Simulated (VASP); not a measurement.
# Core levels calculation, with input and output: TiC (part 2 of 2)

TiC (16 atoms in the cell); Kohn-Sham DFT of a periodic cell, PBEsol, VASP PAW PBE potentials, recommended, no spin polarisation (VASP 6.6.1); cutoff 300 eV, 6×6×6 k-mesh, methfessel-paxton of 0.1 eV. The structure derives from an entry of the Crystallography Open Database.

Geometry of the input (Å; fractional positions):
```
0.0000  4.3186  4.3186
4.3186  0.0000  4.3186
4.3186  4.3186  0.0000
Ti 0.0000  0.0000  0.0000
Ti 0.0000  -0.0000  0.5000
Ti 0.0000  0.5000  -0.0000
Ti 0.0000  0.5000  0.5000
Ti 0.5000  0.0000  -0.0000
Ti 0.5000  0.0000  0.5000
Ti 0.5000  0.5000  -0.0000
Ti 0.5000  0.5000  0.5000
C  0.2500  0.2500  0.2500
C  0.2500  0.2500  0.7500
C  0.2500  0.7500  0.2500
C  0.2500  0.7500  0.7500
C  0.7500  0.2500  0.2500
C  0.7500  0.2500  0.7500
C  0.7500  0.7500  0.2500
C  0.7500  0.7500  0.7500
```

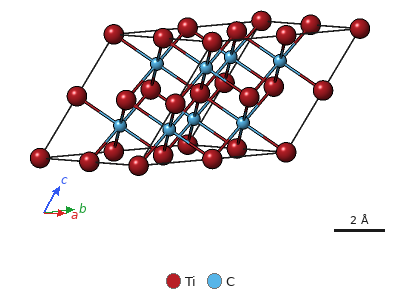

Fig. 1: The input geometry (ball-and-stick view of the cell of the calculation, seen at an oblique angle).

**Parts of OUTCAR, continued**
```
 k-point     2 :       0.1667    0.0000    0.0000
  band No.  band energies     occupation
      1     -46.8344      2.00000
      2     -46.7653      2.00000
      3     -46.7581      2.00000
      4     -46.7581      2.00000
      5     -46.7581      2.00000
      6     -46.7354      2.00000
      7     -46.7354      2.00000
      8     -46.7354      2.00000
      9     -23.4956      2.00000
     10     -23.4956      2.00000
     11     -23.4956      2.00000
     12     -23.4780      2.00000
     13     -23.4312      2.00000
     14     -23.4312      2.00000
     15     -23.4312      2.00000
     16     -23.1757      2.00000
     17     -23.1757      2.00000
     18     -23.1757      2.00000
     19     -23.1547      2.00000
     20     -23.1547      2.00000
     21     -23.1547      2.00000
     22     -23.0580      2.00000
     23     -23.0580      2.00000
     24     -23.0580      2.00000
     25     -23.0447      2.00000
     26     -23.0447      2.00000
     27     -23.0447      2.00000
     28     -23.0330      2.00000
     29     -23.0329      2.00000
     30     -23.0226      2.00000
     31     -22.9898      2.00000
     32     -22.9898      2.00000
     33      -2.8376      2.00000
     34      -0.6603      2.00000
     35      -0.6603      2.00000
     36      -0.6603      2.00000
     37       0.0622      2.00000
     38       0.4007      2.00000
     39       0.4007      2.00000
     40       0.4007      2.00000
     41       3.7572      2.00000
     42       3.7572      2.00000
     43       3.7572      2.00000
     44       4.0856      2.00000
     45       5.9003      2.00000
     46       5.9003      2.00000
     47       5.9003      2.00000
     48       6.4773      2.00000
     49       6.4773      2.00000
     50       6.4773      2.00000
     51       6.6283      2.00000
     52       6.6283      2.00000
     53       6.6283      2.00000
     54       6.6393      2.00000
     55       6.6393      2.00000
     56       7.4523      2.00000
     57       7.4523      2.00000
     58       7.4523      2.00000
     59       9.0382      2.00000
     60       9.0382      2.00000
     61       9.0382      2.00000
     62       9.3917      2.05028
     63       9.6319     -0.06340
     64       9.6319     -0.06340
     65       9.6319     -0.06340
     66       9.6751     -0.02631
     67       9.6751     -0.02631
     68      10.4369     -0.00000
     69      10.4369     -0.00000
     70      11.4992      0.00000
     71      12.1921      0.00000
     72      12.1922      0.00000
     73      12.1939      0.00000
     74      12.2133      0.00000
     75      12.2238      0.00000
     76      12.5172      0.00000

 k-point     3 :       0.3333    0.0000    0.0000
  band No.  band energies     occupation
      1     -46.8198      2.00000
      2     -46.7799      2.00000
      3     -46.7534      2.00000
      4     -46.7534      2.00000
      5     -46.7534      2.00000
      6     -46.7402      2.00000
      7     -46.7402      2.00000
      8     -46.7402      2.00000
      9     -23.4531      2.00000
     10     -23.4531      2.00000
     11     -23.4531      2.00000
     12     -23.4018      2.00000
     13     -23.4018      2.00000
     14     -23.4018      2.00000
     15     -23.3840      2.00000
     16     -23.1956      2.00000
     17     -23.1956      2.00000
     18     -23.1956      2.00000
     19     -23.1317      2.00000
     20     -23.1317      2.00000
     21     -23.1317      2.00000
     22     -23.1205      2.00000
     23     -23.1137      2.00000
     24     -23.1137      2.00000
     25     -23.1137      2.00000
     26     -23.0684      2.00000
     27     -23.0684      2.00000
     28     -23.0684      2.00000
     29     -23.0234      2.00000
     30     -23.0234      2.00000
     31     -22.9986      2.00000
     32     -22.9986      2.00000
     33      -2.3804      2.00000
     34      -0.8092      2.00000
     35      -0.4680      2.00000
     36      -0.4680      2.00000
     37      -0.4680      2.00000
     38       0.1296      2.00000
     39       0.1296      2.00000
     40       0.1296      2.00000
     41       4.3382      2.00000
     42       4.3382      2.00000
     43       4.3382      2.00000
     44       5.2717      2.00000
     45       5.6474      2.00000
     46       5.6474      2.00000
     47       5.6474      2.00000
     48       6.4425      2.00000
     49       6.4425      2.00000
     50       6.4425      2.00000
     51       6.8790      2.00000
     52       6.8790      2.00000
     53       6.8790      2.00000
     54       6.9821      2.00000
     55       6.9821      2.00000
     56       6.9821      2.00000
     57       7.0577      2.00000
     58       7.0577      2.00000
     59       8.1141      2.00000
     60       8.2777      2.00000
     61       8.2777      2.00000
     62       8.2777      2.00000
     63       8.6246      2.00000
     64       8.6246      2.00000
     65      10.1836     -0.00000
     66      10.1836     -0.00000
     67      10.1836     -0.00000
     68      10.7135     -0.00000
     69      10.7135     -0.00000
     70      11.6420      0.00000
     71      11.6420      0.00000
     72      11.6420      0.00000
     73      11.7581      0.00000
     74      11.7581      0.00000
     75      11.9419      0.00000
     76      12.5186      0.00000

 k-point     4 :       0.5000    0.0000    0.0000
  band No.  band energies     occupation
      1     -46.8000      2.00000
      2     -46.8000      2.00000
      3     -46.7468      2.00000
      4     -46.7468      2.00000
      5     -46.7468      2.00000
      6     -46.7468      2.00000
      7     -46.7468      2.00000
      8     -46.7468      2.00000
      9     -23.4078      2.00000
     10     -23.4078      2.00000
     11     -23.4078      2.00000
     12     -23.4078      2.00000
     13     -23.4078      2.00000
     14     -23.4078      2.00000
     15     -23.2538      2.00000
     16     -23.2538      2.00000
     17     -23.1754      2.00000
     18     -23.1754      2.00000
     19     -23.1754      2.00000
     20     -23.1754      2.00000
     21     -23.1754      2.00000
     22     -23.1754      2.00000
     23     -23.1001      2.00000
     24     -23.1001      2.00000
     25     -23.1001      2.00000
     26     -23.1001      2.00000
     27     -23.1001      2.00000
     28     -23.1001      2.00000
     29     -23.0115      2.00000
     30     -23.0115      2.00000
     31     -23.0115      2.00000
     32     -23.0115      2.00000
     33      -1.6766      2.00000
     34      -1.6766      2.00000
     35      -0.1865      2.00000
     36      -0.1865      2.00000
     37      -0.1865      2.00000
     38      -0.1865      2.00000
     39      -0.1865      2.00000
     40      -0.1865      2.00000
     41       5.0754      2.00000
     42       5.0754      2.00000
     43       5.0754      2.00000
     44       5.0754      2.00000
     45       5.0754      2.00000
     46       5.0754      2.00000
     47       6.5131      2.00000
     48       6.5131      2.00000
     49       6.5131      2.00000
     50       6.5131      2.00000
     51       6.5131      2.00000
     52       6.5131      2.00000
     53       6.6693      2.00000
     54       6.6693      2.00000
     55       7.5517      2.00000
     56       7.5517      2.00000
     57       7.5517      2.00000
     58       7.5517      2.00000
     59       7.5517      2.00000
     60       7.5517      2.00000
     61       7.7153      2.00000
     62       7.7153      2.00000
     63       7.7153      2.00000
     64       7.7153      2.00000
     65      10.9114     -0.00000
     66      10.9114     -0.00000
     67      10.9114     -0.00000
     68      10.9114     -0.00000
     69      10.9114     -0.00000
     70      10.9114     -0.00000
     71      11.2030     -0.00000
     72      11.2030     -0.00000
     73      11.2030     -0.00000
     74      11.2030     -0.00000
     75      12.3118      0.00000
     76      12.3118      0.00000

 k-point     5 :       0.1667    0.1667    0.0000
  band No.  band energies     occupation
      1     -46.8326      2.00000
      2     -46.7599      2.00000
      3     -46.7599      2.00000
      4     -46.7599      2.00000
      5     -46.7599      2.00000
      6     -46.7407      2.00000
      7     -46.7336      2.00000
      8     -46.7336      2.00000
      9     -23.4844      2.00000
     10     -23.4844      2.00000
     11     -23.4844      2.00000
     12     -23.4844      2.00000
     13     -23.4277      2.00000
     14     -23.4277      2.00000
     15     -23.4187      2.00000
     16     -23.1828      2.00000
     17     -23.1828      2.00000
     18     -23.1655      2.00000
     19     -23.1655      2.00000
     20     -23.1512      2.00000
     21     -23.1512      2.00000
     22     -23.0639      2.00000
     23     -23.0639      2.00000
     24     -23.0639      2.00000
     25     -23.0639      2.00000
     26     -23.0365      2.00000
     27     -23.0365      2.00000
     28     -23.0365      2.00000
     29     -23.0365      2.00000
     30     -23.0197      2.00000
     31     -22.9980      2.00000
     32     -22.9980      2.00000
     33      -2.7878      2.00000
     34      -0.7538      2.00000
     35      -0.5927      2.00000
     36      -0.5927      2.00000
     37       0.2677      2.00000
     38       0.2677      2.00000
     39       0.2677      2.00000
     40       0.2677      2.00000
     41       3.9175      2.00000
     42       3.9175      2.00000
     43       3.9175      2.00000
     44       3.9175      2.00000
     45       5.7340      2.00000
     46       5.9838      2.00000
     47       5.9838      2.00000
     48       6.5820      2.00000
     49       6.5820      2.00000
     50       6.5820      2.00000
     51       6.5820      2.00000
     52       6.5919      2.00000
     53       6.5919      2.00000
     54       6.5919      2.00000
     55       6.5919      2.00000
     56       7.2685      2.00000
     57       7.2685      2.00000
     58       7.8590      2.00000
     59       8.5112      2.00000
     60       8.5112      2.00000
     61       9.0932      2.00000
     62       9.3200      2.03564
     63       9.3200      2.03564
     64       9.6717     -0.02885
     65       9.6717     -0.02885
     66       9.8969     -0.00000
     67      10.0902     -0.00000
     68      10.0902     -0.00000
     69      11.2406     -0.00000
     70      11.7555      0.00000
     71      11.7555      0.00000
     72      12.1354      0.00000
     73      12.1942      0.00000
     74      12.1992      0.00000
     75      12.2019      0.00000
     76      12.2739      0.00000

 [... the levels of 10 k-points are left out ...]

 k-point    16 :      -0.3333    0.5000    0.1667
  band No.  band energies     occupation
      1     -46.7832      2.00000
      2     -46.7832      2.00000
      3     -46.7734      2.00000
      4     -46.7734      2.00000
      5     -46.7468      2.00000
      6     -46.7468      2.00000
      7     -46.7371      2.00000
      8     -46.7371      2.00000
      9     -23.3615      2.00000
     10     -23.3615      2.00000
     11     -23.3325      2.00000
     12     -23.3325      2.00000
     13     -23.3192      2.00000
     14     -23.3192      2.00000
     15     -23.2904      2.00000
     16     -23.2904      2.00000
     17     -23.2614      2.00000
     18     -23.2614      2.00000
     19     -23.2482      2.00000
     20     -23.2482      2.00000
     21     -23.1347      2.00000
     22     -23.1347      2.00000
     23     -23.1326      2.00000
     24     -23.1326      2.00000
     25     -23.0900      2.00000
     26     -23.0900      2.00000
     27     -23.0759      2.00000
     28     -23.0759      2.00000
     29     -23.0536      2.00000
     30     -23.0536      2.00000
     31     -23.0308      2.00000
     32     -23.0308      2.00000
     33      -1.3269      2.00000
     34      -1.3269      2.00000
     35      -0.8388      2.00000
     36      -0.8388      2.00000
     37      -0.0507      2.00000
     38      -0.0507      2.00000
     39       0.0018      2.00000
     40       0.0018      2.00000
     41       4.9613      2.00000
     42       4.9613      2.00000
     43       5.5413      2.00000
     44       5.5413      2.00000
     45       5.6017      2.00000
     46       5.6017      2.00000
     47       5.8935      2.00000
     48       5.8935      2.00000
     49       6.2787      2.00000
     50       6.2787      2.00000
     51       6.4040      2.00000
     52       6.4040      2.00000
     53       6.9461      2.00000
     54       6.9461      2.00000
     55       6.9890      2.00000
     56       6.9890      2.00000
     57       7.1707      2.00000
     58       7.1707      2.00000
     59       7.2196      2.00000
     60       7.2196      2.00000
     61       7.9143      2.00000
     62       7.9143      2.00000
     63       8.2860      2.00000
     64       8.2860      2.00000
     65      10.0170     -0.00000
     66      10.0170     -0.00000
     67      11.0004     -0.00000
     68      11.0004     -0.00000
     69      11.8764      0.00000
     70      11.8764      0.00000
     71      11.9703      0.00000
     72      11.9783      0.00000
     73      12.1075      0.00000
     74      12.1107      0.00000
     75      12.1995      0.00000
     76      12.2045      0.00000

------------------------ aborting loop because EDIFF is reached ----------------------------------------

  FORCE on cell =-STRESS in cart. coord.  units (eV):
  Direction    XX          YY          ZZ          XY          YZ          ZX
  --------------------------------------------------------------------------------------
  -------------------------------------------------------------------------------------
  Total      -12.6694342    -12.6694342    -12.6694342      0.0000000      0.0000000      0.0000000
  in kB     -126.0111183   -126.0111183   -126.0111183      0.0000000      0.0000000      0.0000000
  external PRESSURE =    -126.0111183 kB  Pullay stress =       0.0000000 kB

 VOLUME and BASIS-vectors are now :
 -----------------------------------------------------------------------------
  energy-cutoff  :      300.00
  volume of cell :      161.09
      direct lattice vectors                 reciprocal lattice vectors
     0.000000000  4.318600000  4.318600000    -0.115778261  0.115778261  0.115778261
     4.318600000  0.000000000  4.318600000     0.115778261 -0.115778261  0.115778261
     4.318600000  4.318600000  0.000000000     0.115778261  0.115778261 -0.115778261

 POSITION                                       TOTAL-FORCE (eV/Angst)
 -----------------------------------------------------------------------------------
      0.00000      0.00000      0.00000        -0.000000      0.000000      0.000000
      2.15930      2.15930      0.00000         0.000000     -0.000000     -0.000000
      2.15930      0.00000      2.15930         0.000000     -0.000000     -0.000000
      4.31860      2.15930      2.15930        -0.000000     -0.000000      0.000000
      0.00000      2.15930      2.15930         0.000000      0.000000      0.000000
      2.15930      4.31860      2.15930        -0.000000      0.000000     -0.000000
      2.15930      2.15930      4.31860         0.000000     -0.000000     -0.000000
      4.31860      4.31860      4.31860         0.000000     -0.000000      0.000000
      2.15930      2.15930      2.15930         0.000000     -0.000000      0.000000
      4.31860      4.31860      2.15930        -0.000000     -0.000000      0.000000
      4.31860      2.15930      4.31860         0.000000     -0.000000      0.000000
      6.47790      4.31860      4.31860         0.000000      0.000000      0.000000
      2.15930      4.31860      4.31860        -0.000000     -0.000000      0.000000
      4.31860      6.47790      4.31860        -0.000000      0.000000     -0.000000
      4.31860      4.31860      6.47790         0.000000      0.000000     -0.000000
      6.47790      6.47790      6.47790         0.000000     -0.000000     -0.000000
 -----------------------------------------------------------------------------------
    total drift:                                0.000000      0.000000      0.000000

  FREE ENERGIE OF THE ION-ELECTRON SYSTEM (eV)
  ---------------------------------------------------
  free  energy   TOTEN  =      -158.4243742414 eV

  energy  without entropy=     -158.4255104049  energy(sigma->0) =     -158.42475296
```

**CONTCAR**
```
TiC
   1.00000000000000
     0.0000000000000000    4.3186000000000000    4.3186000000000000
     4.3186000000000000    0.0000000000000000    4.3186000000000000
     4.3186000000000000    4.3186000000000000    0.0000000000000000
  Ti              C
     8     8
Direct
     0.0000000000000000    0.0000000000000000    0.0000000000000000
     0.0000000000000000    0.0000000000000000    0.5000000000000000
     0.0000000000000000    0.5000000000000000    0.0000000000000000
     0.0000000000000000    0.5000000000000000    0.5000000000000000
     0.5000000000000000    0.0000000000000000    0.0000000000000000
     0.5000000000000000    0.0000000000000000    0.5000000000000000
     0.5000000000000000    0.5000000000000000    0.0000000000000000
     0.5000000000000000    0.5000000000000000    0.5000000000000000
     0.2500000000000000    0.2500000000000000    0.2500000000000000
     0.2500000000000000    0.2500000000000000    0.7500000000000000
     0.2500000000000000    0.7500000000000000    0.2500000000000000
     0.2500000000000000    0.7500000000000000    0.7500000000000000
     0.7500000000000000    0.2500000000000000    0.2500000000000000
     0.7500000000000000    0.2500000000000000    0.7500000000000000
     0.7500000000000000    0.7500000000000000    0.2500000000000000
     0.7500000000000000    0.7500000000000000    0.7500000000000000

  0.00000000E+00  0.00000000E+00  0.00000000E+00
  0.00000000E+00  0.00000000E+00  0.00000000E+00
  0.00000000E+00  0.00000000E+00  0.00000000E+00
  0.00000000E+00  0.00000000E+00  0.00000000E+00
  0.00000000E+00  0.00000000E+00  0.00000000E+00
  0.00000000E+00  0.00000000E+00  0.00000000E+00
  0.00000000E+00  0.00000000E+00  0.00000000E+00
  0.00000000E+00  0.00000000E+00  0.00000000E+00
  0.00000000E+00  0.00000000E+00  0.00000000E+00
  0.00000000E+00  0.00000000E+00  0.00000000E+00
  0.00000000E+00  0.00000000E+00  0.00000000E+00
  0.00000000E+00  0.00000000E+00  0.00000000E+00
  0.00000000E+00  0.00000000E+00  0.00000000E+00
  0.00000000E+00  0.00000000E+00  0.00000000E+00
  0.00000000E+00  0.00000000E+00  0.00000000E+00
  0.00000000E+00  0.00000000E+00  0.00000000E+00
```

**Results in brief**

```csv
quantity,value
outcome,converged
space group (tolerance 0.01 Å),Fm-3m (225)
electrons treated,128
free energy,−158.4244 eV
Fermi energy of the self-consistent step,9.492 eV
gap on the k-point mesh,none (metallic)
pressure,−12.60 GPa
largest force (length of the vector),under 0.001 eV/Å
hardware,"4 threads of AMD EPYC (Zen 3), 1656 GiB of memory available, shared host"
wall time,43 s (CPU time 2.5 min)
peak memory,0.21 GiB
```

**Remarks**

The cell is under a tension of 12.6 GPa at this level, so it is not at its volume of zero pressure.

Follow-up:

There is a fault in the input of the VASP run above. ENCUT = 300 eV lies below the default cutoff (ENMAX) of the C potential. An incomplete basis shows most in the stress, where it acts as a false pressure (Pulay stress), and so also in a relaxed cell. The usual choice for stresses is about 1.3 times the largest ENMAX.

So the calculation was run again with this line in the INCAR, and nothing else changed:

```
ENCUT = 520
```

|  | first run | second run |
| --- | --- | --- |
| pressure (GPa) | -12.60 | -4.28 |

With the change the pressure rises by 8.32 GPa. As far as this setting goes, the second run's values are the better ones. The other settings and the input cell are as before, and weren't tested. The first pressure is no guide to how far the cell lies from equilibrium.

Both runs used VASP 6.6.1, the later one in a build with local bug fixes that don't change this comparison. The second took 227 s on one core of an Intel Xeon Platinum 8259CL, on a shared host.

The run was launched with:

```sh
cat potpaw_PBE.64/Ti_sv/POTCAR potpaw_PBE.64/C/POTCAR > POTCAR
mpirun -np 4 vasp_std > vasp.out
```
